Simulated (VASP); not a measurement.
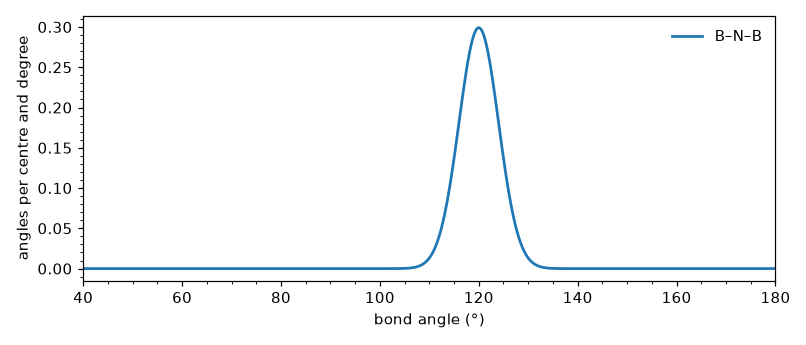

Bond-angle distributions computed from the structure of BN; each angle is a Gaussian of σ = 4.0°. Bonds counted: B–N up to 1.80 Å. It is based on coordinates from a relaxation with VASP 6.6.1, VASP Kohn-Sham DFT of a periodic cell, LDA, VASP PAW LDA potentials, recommended.

Question: Where do the angles cluster?

Answer: B–N–B: 120° (3 per centre)

Question: What coordination geometry do the angles point to, counting the bonds named above alone?

Answer: N has 3 B neighbours in a trigonal planar arrangement.

The structure has space group P6_3/mmc (No. 194); other forms of this composition would give other results.

Cost: the LDA cell relaxation behind this (4 atoms in its input) took 9 s of wall time on one MPI rank of Intel Xeon 6975P-C (Granite Rapids). Command: `mpirun -np 1 vasp_std > vasp.out`. The host was shared with other jobs.

Follow-up:

A setting needs another look in the VASP run above. ENCUT = 350 eV lies below the default cutoff (ENMAX) of the N potential. An incomplete basis shows most in the stress, where it acts as a false pressure (Pulay stress), and so also in a relaxed cell. The usual choice for stresses is about 1.3 times the largest ENMAX.

The run was repeated with this line in the INCAR, all else as before:

```
ENCUT = 520
```

|  | first run | second run |
| --- | --- | --- |
| relaxed volume per atom (Å³) | 7.45 | 8.52 |
| relaxed length of the first cell vector (Å) | 2.472 | 2.491 |
| relaxed length of the third cell vector (Å) | 5.632 | 6.348 |
| gap on the k mesh (eV) | 4.02 | 4.19 |

With the change the relaxed volume per atom grows by 1.07 Å³ (14 %) and the gap rises by 0.17 eV. As far as this setting goes, the second run's values are the better ones. But the second run ends far from its input cell, whose plane waves it kept, so it should be relaxed again from there. The other settings and the input cell are as before, and weren't tested.

Both runs used VASP 6.6.1, the later one in a build with local bug fixes that don't change this comparison. The second took 24 s on one core of an Intel Xeon 6975P-C, on a shared host.
